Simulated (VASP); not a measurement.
## Cu: geometry relaxation (part 2 of 2)

Cu (Fm-3m, 1 atom in the cell); Kohn-Sham DFT of a periodic cell, PBE, VASP PAW PBE potentials, recommended, no spin polarisation (VASP 6.6.1); cutoff 250 eV, 20×20×20 k-mesh, Gaussian smearing of 0.1 eV. The structure derives from an entry of the Crystallography Open Database.

Geometry of the input (Å; fractional positions):
```
-0.0000  1.7378  1.7378
1.7378  -0.0000  1.7378
1.7378  1.7378  0.0000
Cu 0.0000  0.0000  0.0000
```

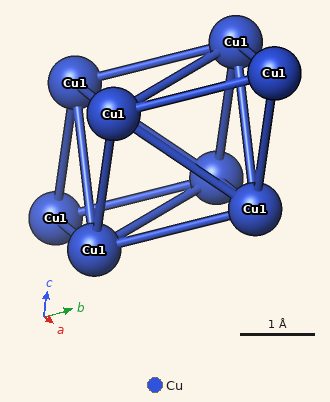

Fig. 1: The geometry at step 2, counting from 0 (ball-and-stick view of the cell of the calculation, seen slightly off an axis; atoms are numbered from 1 in the order of the input).

## Parts of OUTCAR, continued
```
  FORCE on cell =-STRESS in cart. coord.  units (eV):
  Direction    XX          YY          ZZ          XY          YZ          ZX
  --------------------------------------------------------------------------------------
  -------------------------------------------------------------------------------------
  Total       -1.4712495     -1.4712495     -1.4712495      0.0000000      0.0000000      0.0000000
  in kB     -224.5714923   -224.5714923   -224.5714923      0.0000000      0.0000000      0.0000000
  external PRESSURE =    -297.5714923 kB  Pullay stress =      73.0000000 kB

 VOLUME and BASIS-vectors are now :
 -----------------------------------------------------------------------------
  energy-cutoff  :      250.00
  volume of cell :       10.50
      direct lattice vectors                 reciprocal lattice vectors
     0.000000000  1.737817221  1.737817221    -0.287717255  0.287717255  0.287717255
     1.737817221  0.000000000  1.737817221     0.287717255 -0.287717255  0.287717255
     1.737817221  1.737817221  0.000000000     0.287717255  0.287717255 -0.287717255

 POSITION                                       TOTAL-FORCE (eV/Angst)
 -----------------------------------------------------------------------------------
      0.00000      0.00000      0.00000         0.000000      0.000000     -0.000000
 -----------------------------------------------------------------------------------
    total drift:                               -0.000000     -0.000000     -0.000000

  FREE ENERGIE OF THE ION-ELECTRON SYSTEM (eV)
  ---------------------------------------------------
  free  energy   TOTEN  =        -3.4809870140 eV

  energy  without entropy=       -3.4797740827  energy(sigma->0) =       -3.48038055

  enthalpy is  TOTEN    =        -3.0027374720 eV   P V=        0.4782495420

--------------------------------------- Ionic step        2  -------------------------------------------

 number of electron      10.9999974 magnetization

 E-fermi :  14.2216     XC(G=0): -15.3262

 val. band max:       14.1582821763   @ k =  -0.2000   0.3000   0.1000
 cond. band min:      14.2782031748   @ k =   0.5000   0.3000   0.1500
 fundamental gap:      0.1199209986
 Fermi energy:        14.2215895913

 k-point     1 :       0.0000    0.0000    0.0000
  band No.  band energies     occupation
      1       1.0342      2.00000
      2       9.3244      2.00000
      3       9.3244      2.00000
      4       9.3244      2.00000
      5      10.8862      2.00000
      6      10.8862      2.00000
      7      39.6982      0.00000
      8      45.8308      0.00000
      9      45.8308      0.00000

 k-point     2 :       0.0500    0.0000    0.0000
  band No.  band energies     occupation
      1       1.1585      2.00000
      2       9.2857      2.00000
      3       9.3576      2.00000
      4       9.3576      2.00000
      5      10.8726      2.00000
      6      10.8726      2.00000
      7      40.7834      0.00000
      8      44.9640      0.00000
      9      46.0709      0.00000

 k-point     3 :       0.1000    0.0000    0.0000
  band No.  band energies     occupation
      1       1.5257      2.00000
      2       9.1769      2.00000
      3       9.4432      2.00000
      4       9.4432      2.00000
      5      10.8375      2.00000
      6      10.8375      2.00000
      7      42.1890      0.00000
      8      45.2415      0.00000
      9      46.2022      0.00000

 k-point     4 :       0.1500    0.0000    0.0000
  band No.  band energies     occupation
      1       2.1182      2.00000
      2       9.0239      2.00000
      3       9.5491      2.00000
      4       9.5491      2.00000
      5      10.8169      2.00000
      6      10.8169      2.00000
      7      41.2474      0.00000
      8      48.4922      0.00000
      9      46.4253      0.00000

 k-point     5 :       0.2000    0.0000    0.0000
  band No.  band energies     occupation
      1       2.9000      2.00000
      2       8.8779      2.00000
      3       9.6171      2.00000
      4       9.6171      2.00000
      5      10.8653      2.00000
      6      10.8653      2.00000
      7      40.1061      0.00000
      8      41.4530      0.00000
      9      46.2144      0.00000

 [... the levels of 18 k-points are left out ...]

 k-point    24 :      -0.3500    0.0500    0.0000
  band No.  band energies     occupation
      1       5.6278      2.00000
      2       9.3442      2.00000
      3       9.4253      2.00000
      4       9.5451      2.00000
      5      11.4623      2.00000
      6      11.9480      2.00000
      7      24.3621      0.00000
      8      40.1036      0.00000
      9      43.3643      0.00000

 [... further k-points ...]

------------------------ aborting loop because EDIFF is reached ----------------------------------------

  FORCE on cell =-STRESS in cart. coord.  units (eV):
  Direction    XX          YY          ZZ          XY          YZ          ZX
  --------------------------------------------------------------------------------------
  -------------------------------------------------------------------------------------
  Total        8.2878316      8.2878316      8.2878316      0.0000000     -0.0000000     -0.0000000
  in kB     1701.3556303   1701.3556303   1701.3556303      0.0000000     -0.0000000     -0.0000000
  external PRESSURE =    1628.3556303 kB  Pullay stress =      73.0000000 kB

 VOLUME and BASIS-vectors are now :
 -----------------------------------------------------------------------------
  energy-cutoff  :      250.00
  volume of cell :        7.80
      direct lattice vectors                 reciprocal lattice vectors
     0.000000000  1.574377235  1.574377235    -0.317585893  0.317585893  0.317585893
     1.574377235 -0.000000000  1.574377235     0.317585893 -0.317585893  0.317585893
     1.574377235  1.574377235 -0.000000000     0.317585893  0.317585893 -0.317585893

 POSITION                                       TOTAL-FORCE (eV/Angst)
 -----------------------------------------------------------------------------------
      1.57438      1.57438      3.14875         0.000000     -0.000000     -0.000000
 -----------------------------------------------------------------------------------
    total drift:                                0.000000      0.000000     -0.000000

  FREE ENERGIE OF THE ION-ELECTRON SYSTEM (eV)
  ---------------------------------------------------
  free  energy   TOTEN  =        -2.4621156654 eV

  energy  without entropy=       -2.4611297069  energy(sigma->0) =       -2.46162269

  enthalpy is  TOTEN    =        -2.1065099949 eV   P V=        0.3556056705

--------------------------------------- Ionic step        3  -------------------------------------------

 number of electron      11.0000025 magnetization

------------------------ aborting loop because EDIFF is reached ----------------------------------------

  FORCE on cell =-STRESS in cart. coord.  units (eV):
  Direction    XX          YY          ZZ          XY          YZ          ZX
  --------------------------------------------------------------------------------------
  -------------------------------------------------------------------------------------
  Total        0.3438303      0.3438303      0.3438303     -0.0000000     -0.0000000      0.0000000
  in kB       55.2507818     55.2507818     55.2507818     -0.0000000     -0.0000000      0.0000000
  external PRESSURE =     -17.7492182 kB  Pullay stress =      73.0000000 kB

 VOLUME and BASIS-vectors are now :
 -----------------------------------------------------------------------------
  energy-cutoff  :      250.00
  volume of cell :        9.97
      direct lattice vectors                 reciprocal lattice vectors
     0.000000000  1.708291998  1.708291998    -0.292690009  0.292690009  0.292690009
     1.708291998 -0.000000000  1.708291998     0.292690009 -0.292690009  0.292690009
     1.708291998  1.708291998 -0.000000000     0.292690009  0.292690009 -0.292690009

 POSITION                                       TOTAL-FORCE (eV/Angst)
 -----------------------------------------------------------------------------------
      0.00000      0.00000     -0.00000         0.000000      0.000000      0.000000
 -----------------------------------------------------------------------------------
    total drift:                               -0.000000     -0.000000     -0.000000

  FREE ENERGIE OF THE ION-ELECTRON SYSTEM (eV)
  ---------------------------------------------------
  free  energy   TOTEN  =        -3.5093771498 eV

  energy  without entropy=       -3.5082237900  energy(sigma->0) =       -3.50880047

  enthalpy is  TOTEN    =        -3.0550919450 eV   P V=        0.4542852049

--------------------------------------- Ionic step        4  -------------------------------------------

 number of electron      11.0000019 magnetization

 Free energy of the ion-electron system (eV)
  ---------------------------------------------------
  ext. energy  EPLUGINS =         0.00000000
  ---------------------------------------------------
  free energy    TOTEN  =        -3.50810470 eV

  energy without entropy =       -3.50695588  energy(sigma->0) =       -3.50753029

 E-fermi :   9.9178     XC(G=0): -13.7457

 val. band max:        9.8909855681   @ k =   0.5000   0.3000   0.1500
 cond. band min:       9.9455940434   @ k =   0.4500   0.3500   0.0000
 fundamental gap:      0.0546084754
 Fermi energy:         9.9177566531

 k-point     1 :       0.0000    0.0000    0.0000
  band No.  band energies     occupation
      1      -0.8118      2.00000
      2       6.2666      2.00000
      3       6.2666      2.00000
      4       6.2666      2.00000
      5       7.3313      2.00000
      6       7.3313      2.00000
      7      33.9136      0.00000
      8      37.9247      0.00000
      9      37.9247      0.00000

 k-point     2 :       0.0500    0.0000    0.0000
  band No.  band energies     occupation
      1      -0.7084      2.00000
      2       6.2582      2.00000
      3       6.3057      2.00000
      4       6.3057      2.00000
      5       7.3479      2.00000
      6       7.3479      2.00000
      7      33.5662      0.00000
      8      36.4658      0.00000
      9      37.7488      0.00000

 k-point     3 :       0.1000    0.0000    0.0000
  band No.  band energies     occupation
      1      -0.4015      2.00000
      2       6.2044      2.00000
      3       6.3647      2.00000
      4       6.3647      2.00000
      5       7.3240      2.00000
      6       7.3240      2.00000
      7      31.9317      0.00000
      8      35.2336      0.00000
      9      37.1484      0.00000

 k-point     4 :       0.1500    0.0000    0.0000
  band No.  band energies     occupation
      1       0.0980      2.00000
      2       6.0999      2.00000
      3       6.4438      2.00000
      4       6.4438      2.00000
      5       7.3136      2.00000
      6       7.3136      2.00000
      7      29.3335      0.00000
      8      34.8035      0.00000
      9      36.8931      0.00000

 k-point     5 :       0.2000    0.0000    0.0000
  band No.  band energies     occupation
      1       0.7673      2.00000
      2       6.0017      2.00000
      3       6.4875      2.00000
      4       6.4875      2.00000
      5       7.3470      2.00000
      6       7.3470      2.00000
      7      26.5899      0.00000
      8      34.4388      0.00000
      9      37.6565      0.00000

 [... the levels of 18 k-points are left out ...]

 k-point    24 :      -0.3500    0.0500    0.0000
  band No.  band energies     occupation
      1       3.3396      2.00000
      2       6.3127      2.00000
      3       6.3641      2.00000
      4       6.4819      2.00000
      5       7.7464      2.00000
      6       8.0992      2.00000
      7      18.3115      0.00000
      8      31.6574      0.00000
      9      34.2079      0.00000

 [... further k-points ...]

------------------------ aborting loop because EDIFF is reached ----------------------------------------

  FORCE on cell =-STRESS in cart. coord.  units (eV):
  Direction    XX          YY          ZZ          XY          YZ          ZX
  --------------------------------------------------------------------------------------
  -------------------------------------------------------------------------------------
  Total        0.4535543      0.4535543      0.4535543      0.0000000      0.0000000     -0.0000000
  in kB       73.1184588     73.1184588     73.1184588      0.0000000      0.0000000     -0.0000000
  external PRESSURE =       0.1184588 kB  Pullay stress =      73.0000000 kB

 VOLUME and BASIS-vectors are now :
 -----------------------------------------------------------------------------
  energy-cutoff  :      250.00
  volume of cell :        9.94
      direct lattice vectors                 reciprocal lattice vectors
     0.000000000  1.706452867  1.706452867    -0.293005456  0.293005456  0.293005456
     1.706452867 -0.000000000  1.706452867     0.293005456 -0.293005456  0.293005456
     1.706452867  1.706452867 -0.000000000     0.293005456  0.293005456 -0.293005456

 POSITION                                       TOTAL-FORCE (eV/Angst)
 -----------------------------------------------------------------------------------
      1.70645      1.70645      3.41291        -0.000000      0.000000      0.000000
 -----------------------------------------------------------------------------------
    total drift:                                0.000000      0.000000     -0.000000

  FREE ENERGIE OF THE ION-ELECTRON SYSTEM (eV)
  ---------------------------------------------------
  free  energy   TOTEN  =        -3.5081047026 eV

  energy  without entropy=       -3.5069558788  energy(sigma->0) =       -3.50753029

  enthalpy is  TOTEN    =        -3.0552851558 eV   P V=        0.4528195467

 reached required accuracy - stopping structural energy minimisation
```

## CONTCAR
```
Cu
   1.00000000000000
     0.0000000000000000    1.7064528672125765    1.7064528672125765
     1.7064528672125765   -0.0000000000000000    1.7064528672125765
     1.7064528672125765    1.7064528672125765   -0.0000000000000000
  Cu
     1
Direct
     1.0000000000000000    1.0000000000000000    0.0000000000000000

  0.00000000E+00  0.00000000E+00  0.00000000E+00
```

## Trajectory as extended XYZ (Å, eV, eV/Å), 4 frames, from step=0 to step=3
```
1
Lattice="0.0000 1.7378 1.7378 1.7378 0.0000 1.7378 1.7378 1.7378 0.0000" Properties=species:S:1:pos:R:3:forces:R:3 step=0 energy=-3.48099
Cu    0.0000    0.0000    0.0000    0.0000   0.0000   0.0000
1
Lattice="0.0000 1.5744 1.5744 1.5744 -0.0000 1.5744 1.5744 1.5744 -0.0000" Properties=species:S:1:pos:R:3:forces:R:3 step=1 energy=-2.46212
Cu    1.5744    1.5744    3.1488    0.0000   0.0000   0.0000
1
Lattice="0.0000 1.7083 1.7083 1.7083 -0.0000 1.7083 1.7083 1.7083 -0.0000" Properties=species:S:1:pos:R:3:forces:R:3 step=2 energy=-3.50938
Cu    0.0000    0.0000    0.0000    0.0000   0.0000   0.0000
1
Lattice="0.0000 1.7065 1.7065 1.7065 -0.0000 1.7065 1.7065 1.7065 -0.0000" Properties=species:S:1:pos:R:3:forces:R:3 step=3 energy=-3.50810
Cu    1.7065    1.7065    3.4129    0.0000   0.0000   0.0000
```

## Summary

```csv
quantity,value
outcome,converged
space group (tolerance 0.01 Å),Fm-3m (225)
electrons treated,11
free energy,−3.5081 eV
Fermi energy,9.918 eV
gap on the k-point mesh,none (metallic)
pressure,7.31 GPa
final volume,9.94 Å³
largest force (length of the vector) at the end,under 0.001 eV/Å
final cell,"a = 2.413 Å, b = 2.413 Å, c = 2.413 Å, α = 60.00°, β = 60.00°, γ = 60.00°"
hardware,"1 thread of Intel Xeon (Granite Rapids), 64 GiB of memory available, shared host"
wall time,14 s
peak memory,0.12 GiB
```

## Remarks

The cell was relaxed to the target pressure of the input; what is minimised is then the enthalpy E + pV. The volume changed by more than 5 % on the plane waves of the start, so the result carries a basis error; a second relaxation from the end is advised.

A second look at the settings:

There is a fault in the input of the VASP run above. ENCUT = 250 eV lies below the default cutoff (ENMAX) of the Cu potential. An incomplete basis shows most in the stress, where it acts as a false pressure (Pulay stress), and so also in a relaxed cell. The usual choice for stresses is about 1.3 times the largest ENMAX.

The run was repeated with this line in the INCAR, and nothing else changed:

```
ENCUT = 390
```

|  | first run | second run |
| --- | --- | --- |
| relaxed volume per atom (Å³) | 9.94 | 11.43 |
| relaxed length of the first cell vector (Å) | 2.413 | 2.528 |

With the change the relaxed volume per atom grows by 1.49 Å³ (15 %). As far as this setting goes, the second run's values are the better ones. The other settings and the input cell are as before, and weren't tested.

Both runs used VASP 6.6.1, the later one in a build with local bug fixes that don't change this comparison. The second took 35 s on one core of an Intel Xeon 6975P-C, on a shared host.

The calculation was launched with:

```sh
cat potpaw_PBE.64/Cu/POTCAR > POTCAR
mpirun -np 1 vasp_std > vasp.out
```
